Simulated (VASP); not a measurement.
## Geometry relaxation, with input and output: AlInSbAs (part 2 of 6)

Continued. System: AlInSbAs (interface cell, 16 atoms in the cell). Method: Kohn-Sham DFT of a periodic cell, LDA, VASP PAW LDA potentials, recommended, no spin polarisation (VASP 6.6.1); cutoff 220 eV, 3×2×1 k-mesh, Gaussian smearing of 0.05 eV. 

Geometry of the input (Å; fractional positions):
```
4.3459  0.0000  0.0000
0.0000  6.1461  0.0000
0.0000  0.0000  17.3847
Al 0.0000  0.0000  0.0000
Al 0.5000  0.5000  0.1267
Al 0.0000  0.0000  0.2535
Al 0.5000  0.5000  0.3802
Sb 0.0000  0.2500  0.1267
Sb 0.5000  0.7500  0.0000
Sb 0.0000  0.2500  0.3802
Sb 0.5000  0.7500  0.2535
In 0.0000  0.0000  0.5070
In 0.5000  0.5000  0.6302
In 0.0000  0.0000  0.7535
In 0.5000  0.5000  0.8767
As 0.0000  0.2500  0.6302
As 0.5000  0.7500  0.5070
As 0.0000  0.2500  0.8767
As 0.5000  0.7500  0.7535
```

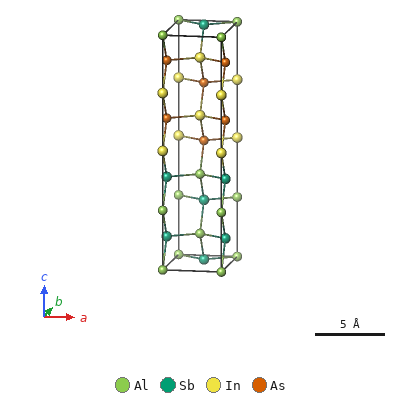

**Figure 1.** The structure as given in the input (ball-and-stick view of the cell of the calculation, seen slightly off an axis). An atom can appear more than once, as a periodic image.

OSZICAR, continued:
```
DAV:   6    -0.724540983759E+02    0.47620E-06   -0.12347E-06   648   0.635E-03    0.717E-03
DAV:   7    -0.724540982357E+02    0.14015E-06   -0.39384E-07   488   0.460E-03    0.197E-03
DAV:   8    -0.724540982293E+02    0.63901E-08   -0.16011E-07   376   0.250E-03
  19 F= -.72454098E+02 E0= -.72454077E+02  d E =-.165232E-02
       N       E                     dE             d eps       ncg     rms          rms(c)
DAV:   1    -0.724514705096E+02    0.26277E-02   -0.20413E+00   512   0.445E+00    0.377E-01
DAV:   2    -0.724565143026E+02   -0.50438E-02   -0.56840E-02   704   0.115E+00    0.172E-01
DAV:   3    -0.724561252051E+02    0.38910E-03   -0.96074E-04   704   0.204E-01    0.121E-01
DAV:   4    -0.724559568679E+02    0.16834E-03   -0.35801E-04   680   0.126E-01    0.526E-02
DAV:   5    -0.724559454944E+02    0.11374E-04   -0.71984E-05   616   0.416E-02    0.281E-02
DAV:   6    -0.724559423521E+02    0.31422E-05   -0.69124E-06   672   0.143E-02    0.169E-02
DAV:   7    -0.724559415116E+02    0.84054E-06   -0.30212E-06   728   0.106E-02    0.467E-03
DAV:   8    -0.724559414683E+02    0.43265E-07   -0.73481E-07   576   0.556E-03
  20 F= -.72455941E+02 E0= -.72455917E+02  d E =-.349556E-02
       N       E                     dE             d eps       ncg     rms          rms(c)
DAV:   1    -0.724564962654E+02   -0.55475E-03   -0.26342E-01   552   0.176E+00    0.197E-01
DAV:   2    -0.724570508565E+02   -0.55459E-03   -0.94125E-03   680   0.456E-01    0.746E-02
DAV:   3    -0.724569681935E+02    0.82663E-04   -0.38526E-04   768   0.116E-01    0.573E-02
DAV:   4    -0.724569372164E+02    0.30977E-04   -0.58340E-05   640   0.481E-02    0.235E-02
DAV:   5    -0.724569317266E+02    0.54899E-05   -0.14421E-05   640   0.233E-02    0.759E-03
DAV:   6    -0.724569316141E+02    0.11249E-06   -0.28383E-06   672   0.102E-02    0.400E-03
DAV:   7    -0.724569316254E+02   -0.11290E-07   -0.38982E-07   464   0.492E-03
  21 F= -.72456932E+02 E0= -.72456907E+02  d E =-.990157E-03
       N       E                     dE             d eps       ncg     rms          rms(c)
DAV:   1    -0.724567805628E+02    0.15105E-03   -0.31644E-01   568   0.193E+00    0.215E-01
DAV:   2    -0.724574474717E+02   -0.66691E-03   -0.11305E-02   672   0.498E-01    0.819E-02
DAV:   3    -0.724573484525E+02    0.99019E-04   -0.45511E-04   760   0.127E-01    0.626E-02
DAV:   4    -0.724573105849E+02    0.37868E-04   -0.72222E-05   624   0.544E-02    0.260E-02
DAV:   5    -0.724573042048E+02    0.63801E-05   -0.18086E-05   640   0.264E-02    0.839E-03
DAV:   6    -0.724573040754E+02    0.12940E-06   -0.35435E-06   664   0.117E-02    0.463E-03
DAV:   7    -0.724573040942E+02   -0.18779E-07   -0.51494E-07   488   0.546E-03
  22 F= -.72457304E+02 E0= -.72457280E+02  d E =-.136263E-02
       N       E                     dE             d eps       ncg     rms          rms(c)
DAV:   1    -0.724575773952E+02   -0.27332E-03   -0.13506E-01   520   0.129E+00    0.144E-01
DAV:   2    -0.724579846483E+02   -0.40725E-03   -0.61517E-03   688   0.364E-01    0.580E-02
DAV:   3    -0.724579280152E+02    0.56633E-04   -0.18496E-04   712   0.977E-02    0.395E-02
DAV:   4    -0.724579045276E+02    0.23488E-04   -0.64885E-05   640   0.490E-02    0.147E-02
DAV:   5    -0.724579039532E+02    0.57440E-06   -0.14287E-05   608   0.201E-02    0.815E-03
DAV:   6    -0.724579037623E+02    0.19091E-06   -0.13557E-06   696   0.732E-03    0.525E-03
DAV:   7    -0.724579037352E+02    0.27088E-07   -0.22601E-07   432   0.296E-03
  23 F= -.72457904E+02 E0= -.72457883E+02  d E =-.599641E-03
       N       E                     dE             d eps       ncg     rms          rms(c)
DAV:   1    -0.724578824765E+02    0.21286E-04   -0.43033E-02   520   0.729E-01    0.812E-02
DAV:   2    -0.724580122092E+02   -0.12973E-03   -0.19608E-03   688   0.205E-01    0.325E-02
DAV:   3    -0.724579941711E+02    0.18038E-04   -0.59058E-05   704   0.543E-02    0.221E-02
DAV:   4    -0.724579867289E+02    0.74422E-05   -0.20610E-05   640   0.276E-02    0.843E-03
DAV:   5    -0.724579865429E+02    0.18596E-06   -0.45333E-06   608   0.115E-02    0.467E-03
DAV:   6    -0.724579864743E+02    0.68556E-07   -0.41265E-07   520   0.448E-03
  24 F= -.72457986E+02 E0= -.72457968E+02  d E =-.682380E-03
       N       E                     dE             d eps       ncg     rms          rms(c)
DAV:   1    -0.724579641811E+02    0.22362E-04   -0.19609E-01   544   0.150E+00    0.151E-01
DAV:   2    -0.724584529658E+02   -0.48878E-03   -0.68707E-03   672   0.387E-01    0.620E-02
DAV:   3    -0.724584029860E+02    0.49980E-04   -0.24425E-04   728   0.995E-02    0.478E-02
DAV:   4    -0.724583803001E+02    0.22686E-04   -0.52111E-05   664   0.461E-02    0.192E-02
DAV:   5    -0.724583773467E+02    0.29533E-05   -0.10761E-05   632   0.175E-02    0.854E-03
DAV:   6    -0.724583770016E+02    0.34519E-06   -0.19219E-06   680   0.743E-03    0.506E-03
DAV:   7    -0.724583769976E+02    0.39909E-08   -0.37569E-07   496   0.359E-03
  25 F= -.72458377E+02 E0= -.72458355E+02  d E =-.390523E-03
       N       E                     dE             d eps       ncg     rms          rms(c)
DAV:   1    -0.724583771268E+02   -0.12521E-06   -0.23702E-03   544   0.163E-01    0.164E-02
DAV:   2    -0.724583829923E+02   -0.58656E-05   -0.82484E-05   688   0.428E-02    0.704E-03
DAV:   3    -0.724583823383E+02    0.65403E-06   -0.24925E-06   712   0.114E-02    0.509E-03
DAV:   4    -0.724583820407E+02    0.29760E-06   -0.70305E-07   520   0.559E-03    0.227E-03
DAV:   5    -0.724583820090E+02    0.31669E-07   -0.14595E-07   352   0.209E-03
  26 F= -.72458382E+02 E0= -.72458359E+02  d E =-.395535E-03
```

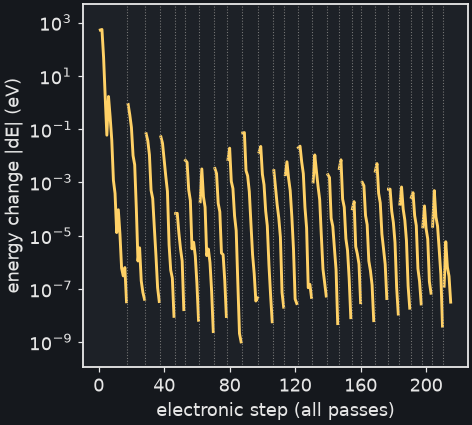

**Figure 2.** Convergence of the self-consistent field: energy change |dE| against the electronic step. Each stretch between dotted lines is the SCF of one geometry step of a relaxation. The 26 ionic steps take 5 to 17 electronic steps each. The density is held fixed in the first few steps, and dE rises again when its update begins.

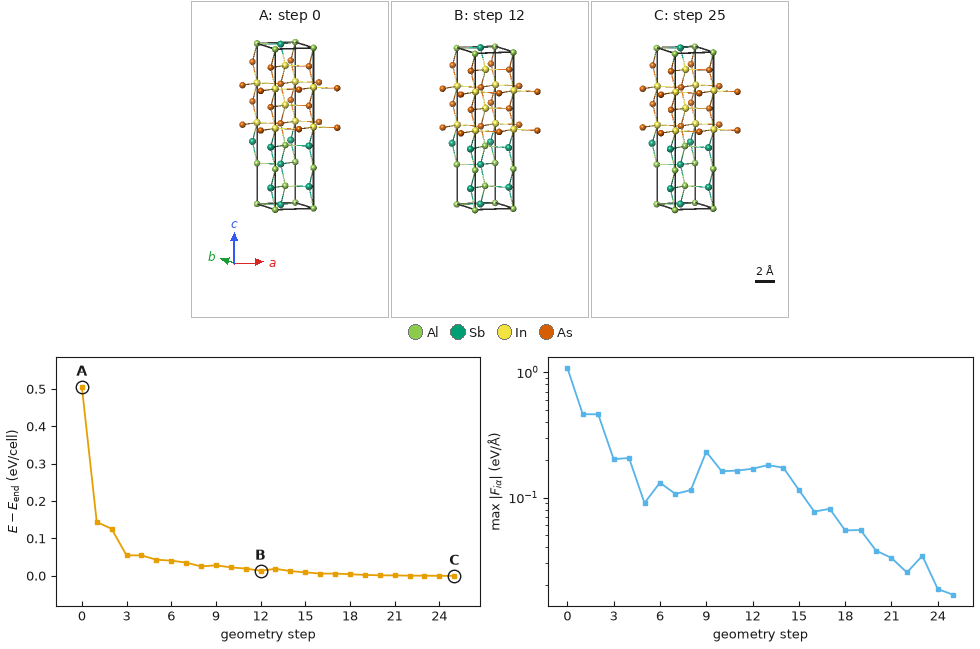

**Figure 3.** Frames of the relaxation (ball-and-stick view of the cell of the calculation, with bonded neighbours outside it, seen slightly off an axis) above the curves, on which the letters mark them (steps are counted from 0).

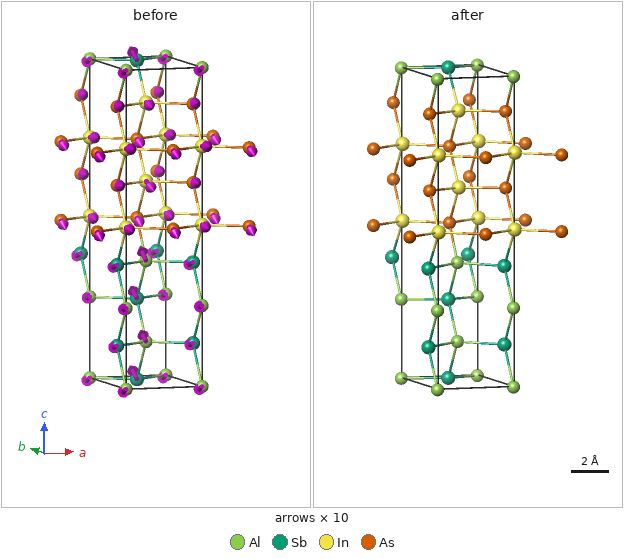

**Figure 4.** Before (left) and after (right) the relaxation, at one scale (ball-and-stick view of the cell of the calculation, with bonded neighbours outside it, seen slightly off an axis). The pink arrows give the displacements (without the part carried along by the change of the cell), magnified 10 times. The atom that moves furthest relative to the cell is In10 (0.14 Å). By element the largest moves are In 0.14 Å, Sb 0.14 Å, Al 0.12 Å, As 0.10 Å. The volume changes by −2.7 %, with a stays at 4.346 Å, b stays at 6.146 Å, c 17.385 → 16.919 Å (−2.7 %). Distances before and after: Al4–As14 2.686 → 2.436 Å, Al1–As15 2.637 → 2.436 Å, Sb6–In12 2.637 → 2.796 Å, Sb7–In9 2.686 → 2.795 Å. Among the angles that change: Al3–Sb7–In9 110.2° → 104.6°, Al2–Sb6–In12 109.5° → 104.7°, Sb6–In12–As16 108.7° → 104.5°. The energy falls by 0.506 eV per cell of the calculation in 25 geometry steps. The largest force component goes from 1.1 to 0.017 eV/Å. (Atoms are counted from 1 in the order of the input.)

Parts of OUTCAR:
```
PREC = Accurate
   ENCUT = 220
   EDIFF = 1E-7
   ISMEAR = 0
   LREAL = False
   LASPH = True
   NELM = 60
   ISIF = 3
   GGA = CA
   IBRION = 2
   NSW = 60
   EDIFFG = -0.02

 ion  position               nearest neighbor table
   1  0.000  0.000  0.000-  15 2.64   6 2.66   6 2.66   5 2.69
   2  0.500  0.500  0.127-   5 2.66   5 2.66   6 2.69   8 2.69
   3  0.000  0.000  0.253-   8 2.66   8 2.66   7 2.69   5 2.69
   4  0.500  0.500  0.380-   7 2.66   7 2.66  14 2.69   8 2.69
   5  0.000  0.250  0.127-   2 2.66   2 2.66   1 2.69   3 2.69
   6  0.500  0.750  0.000-  12 2.64   1 2.66   1 2.66   2 2.69
   7  0.000  0.250  0.380-   4 2.66   4 2.66   9 2.69   3 2.69
   8  0.500  0.750  0.253-   3 2.66   3 2.66   4 2.69   2 2.69
   9  0.000  0.000  0.507-  13 2.64  14 2.66  14 2.66   7 2.69
  10  0.500  0.500  0.630-  14 2.64  16 2.64  13 2.66  13 2.66
  11  0.000  0.000  0.753-  15 2.64  13 2.64  16 2.66  16 2.66
  12  0.500  0.500  0.877-  16 2.64   6 2.64  15 2.66  15 2.66
  13  0.000  0.250  0.630-   9 2.64  11 2.64  10 2.66  10 2.66
  14  0.500  0.750  0.507-  10 2.64   9 2.66   9 2.66   4 2.69
  15  0.000  0.250  0.877-  11 2.64   1 2.64  12 2.66  12 2.66
  16  0.500  0.750  0.753-  12 2.64  10 2.64  11 2.66  11 2.66

  LATTYP: Found a simple orthorhombic cell.
 ALAT       =     4.3459368256
 B/A-ratio  =     1.4142135624
 C/A-ratio  =     4.0002121598

  Lattice vectors:

 A1 = (   4.3459368256,   0.0000000000,   0.0000000000)
 A2 = (   0.0000000000,   6.1460828000,   0.0000000000)
 A3 = (   0.0000000000,   0.0000000000,  17.3846693357)

Analysis of symmetry for initial positions (statically):
=====================================================================
 Subroutine PRICEL returns:
 Original cell was already a primitive cell.

 Routine SETGRP: Setting up the symmetry group for a
 simple orthorhombic supercell.

 Subroutine GETGRP returns: Found  2 space group operations
 (whereof  2 operations were pure point group operations)
 out of a pool of  8 trial point group operations.

The static configuration has the point symmetry C_1h.

Analysis of symmetry for dynamics (positions and initial velocities):
=====================================================================
 Subroutine PRICEL returns:
 Original cell was already a primitive cell.

 Routine SETGRP: Setting up the symmetry group for a
 simple orthorhombic supercell.

 Subroutine GETGRP returns: Found  2 space group operations
 (whereof  2 operations were pure point group operations)
 out of a pool of  8 trial point group operations.

The dynamic configuration has the point symmetry C_1h.

 Subroutine INISYM returns: Found  2 space group operations
 (whereof  2 operations are pure point group operations),
 and found     1 'primitive' translations

----------------------------------------------------------------------------------------

                                     Primitive cell

  volume of cell :     464.3530

  direct lattice vectors                    reciprocal lattice vectors
     4.345936826  0.000000000  0.000000000     0.230099985  0.000000000  0.000000000
     0.000000000  6.146082800  0.000000000     0.000000000  0.162705260  0.000000000
     0.000000000  0.000000000 17.384669336     0.000000000  0.000000000  0.057521945

  length of vectors
     4.345936826  6.146082800 17.384669336     0.230099985  0.162705260  0.057521945

  position of ions in fractional coordinates (direct lattice)
     0.000000000  0.000000000  0.000000000
     0.500000000  0.500000000  0.126743111
     0.000000000  0.000000000  0.253486223
     0.500000000  0.500000000  0.380229334
     0.000000000  0.250000000  0.126743111
     0.500000000  0.750000000  0.000000000
     0.000000000  0.250000000  0.380229334
     0.500000000  0.750000000  0.253486223
     0.000000000  0.000000000  0.506972445
     0.500000000  0.500000000  0.630229334
     0.000000000  0.000000000  0.753486223
     0.500000000  0.500000000  0.876743111
     0.000000000  0.250000000  0.630229334
     0.500000000  0.750000000  0.506972445
     0.000000000  0.250000000  0.876743111
     0.500000000  0.750000000  0.753486223

  ion indices of the primitive-cell ions
   primitive index   ion index
                 1           1
                 2           2
                 3           3
                 4           4
                 5           5
                 6           6
                 7           7
                 8           8
                 9           9
                10          10
                11          11
                12          12
                13          13
                14          14
                15          15
                16          16

----------------------------------------------------------------------------------------

 KPOINTS: regular mesh

Automatic generation of k-mesh.
 Grid dimensions read from file:
 generate k-points for:    3    2    1

 Generating k-lattice:

  Cartesian coordinates                     Fractional coordinates (reciprocal lattice)
     0.076699995  0.000000000  0.000000000     0.333333333  0.000000000  0.000000000
     0.000000000  0.081352630  0.000000000     0.000000000  0.500000000  0.000000000
     0.000000000  0.000000000  0.057521945     0.000000000  0.000000000  1.000000000

  Length of vectors
     0.076699995  0.081352630  0.057521945

  Shift w.r.t. Gamma in fractional coordinates (k-lattice)
     0.000000000  0.000000000  0.000000000

 Subroutine IBZKPT returns following result:
 ===========================================

 Found      4 irreducible k-points:

 Following reciprocal coordinates:
            Coordinates               Weight
  0.000000  0.000000  0.000000      1.000000
  0.333333  0.000000  0.000000      2.000000
  0.000000  0.500000  0.000000      1.000000
  0.333333  0.500000  0.000000      2.000000
   k-points           NKPTS =      4   k-points in BZ     NKDIM =      4   number of bands    NBANDS=     64
   number of dos      NEDOS =    301   number of ions     NIONS =     16
   total plane-waves  NPLWV =  60480
   dimension x,y,z NGX =    24 NGY =   30 NGZ =   84
   dimension x,y,z NGXF=    48 NGYF=   60 NGZF=  168
   ions per type =               4   4   4   4
   NGX,Y,Z   is equivalent  to a cutoff of   9.18,  8.11,  8.03 a.u.
   NGXF,Y,Z  is equivalent  to a cutoff of  18.36, 16.23, 16.07 a.u.
 SYSTEM =  unknown system
   PREC   = accura    normal or accurate (medium, high low for compatibility)
   ISTART =      0    job   : 0-new  1-cont  2-samecut
   ICHARG =      2    charge: 1-file 2-atom 10-const
   ISPIN  =      1    spin polarized calculation?
   LNONCOLLINEAR =      F non collinear calculations
   LSORBIT =      F    spin-orbit coupling
   LASPH  =      T    aspherical Exc in radial PAW
   ENCUT  =  220.0 eV  16.17 Ry    4.02 a.u.   5.26  7.43 21.02*2*pi/ulx,y,z
   NELM   =     60;   NELMIN=  2; NELMDL= -5     # of ELM steps
   EDIFF  = 0.1E-06   stopping-criterion for ELM
   LREAL  =      F    real-space projection
   EDIFFG = -.2E-01   stopping-criterion for IOM
   NSW    =     60    number of steps for IOM
   IBRION =      2    ionic relax: 0-MD 1-quasi-New 2-CG
   NFREE  =      1    steps in history (QN), initial steepest desc. (CG)
   ISIF   =      3    stress and relaxation
   ISYM   =      2    0-nonsym 1-usesym 2-fastsym
   POTIM  = 0.5000    time-step for ionic-motion
   TEBEG  =    0.0;   TEEND  =   0.0 temperature during run
   PSTRESS=    0.0 pullay stress
   NELECT =     104.0000    total number of electrons
   NUPDOWN=      -1.0000    fix difference up-down
   EMIN   =  10.00;   EMAX   =-10.00  energy-range for DOS
   EFERMI =   0.00;   METHOD = LEGACY
   ISMEAR =     0;   SIGMA  =   0.05  broadening in eV -4-tet -1-fermi 0-gaus
   EFERMI_NEDOS =   21; number of points for ismear=-14 and -15
   IALGO  =     38    algorithm
   IMIX   =      4    mixing-type and parameters
     AMIX     =   0.40;   BMIX     =  1.00
     AMIX_MAG =   1.60;   BMIX_MAG =  1.00
  volume/ion in A,a.u.               =      29.02       195.85
  Fermi-wavevector in a.u.,A,eV,Ry     =   0.994191  1.878749 13.448215  0.988416
  Thomas-Fermi vector in A             =   2.126125
   LORBIT       =      0    0 simple, 1 ext, 2 COOP (PROOUT), +10 PAW based schemes
   GGA     = CA    functional components
   LHFCALC =     F    Hartree Fock is set to
   AEXX    =    0.0000 exact exchange contribution
   IVDW    =     0    specifies the selected vdW correction
   LEPSILON=     F    determine dielectric tensor
   LRPA    =     F    only Hartree local field effects (RPA)
 conjugate gradient relaxation of ions
 non-spin polarized calculation
 Gauss-broadening in eV      SIGMA  =   0.05
  energy-cutoff  :      220.00
  volume of cell :      464.35
 maximum number of plane-waves:      3468
 NGX is ok and might be reduce to    24
   NGX = 11   NGY = 15   NGZ = 43

--------------------------------------- Ionic step        1  -------------------------------------------

 number of electron     103.9999888 magnetization

 Free energy of the ion-electron system (eV)
  ---------------------------------------------------
  ext. energy  EPLUGINS =         0.00000000
  ---------------------------------------------------
  free energy    TOTEN  =       -71.95229989 eV

  energy without entropy =      -71.95220992  energy(sigma->0) =      -71.95225491

------------------------ aborting loop because EDIFF is reached ----------------------------------------
```

(Continued in part 3 of 6.)

Cost: the LDA cell relaxation behind this (16 atoms in its input) took 3.7 min of wall time on 8 MPI ranks of Intel Xeon Platinum 8375C (Ice Lake). Command: `mpirun -np 8 vasp_std > vasp.out`. The host was shared, so the time is rough.

A closer look at the VASP input:

A setting needs another look in the VASP run above. ENCUT = 220 eV lies below the default cutoff (ENMAX) of the Al potential. An incomplete basis shows most in the stress, where it acts as a false pressure (Pulay stress), and so also in a relaxed cell. The usual choice for stresses is about 1.3 times the largest ENMAX.

The run was repeated with this line in the INCAR, and nothing else changed:

```
ENCUT = 320
```

|  | first run | second run |
| --- | --- | --- |
| relaxed volume per atom (Å³) | 28.24 | 28.42 |
| relaxed length of the third cell vector (Å) | 16.919 | 17.025 |

With the change the relaxed volume per atom grows by 0.18 Å³ (0.6 %). As far as this setting goes, the second run's values are the better ones. The other settings and the input cell are as before, and weren't tested. Both runs hold part of the cell fixed (LATTICE_CONSTRAINTS).

Both runs used VASP 6.6.1, the later one in a build with local bug fixes that don't change this comparison. The second took 13 min on one core of an Intel Xeon 6975P-C, on a shared host.
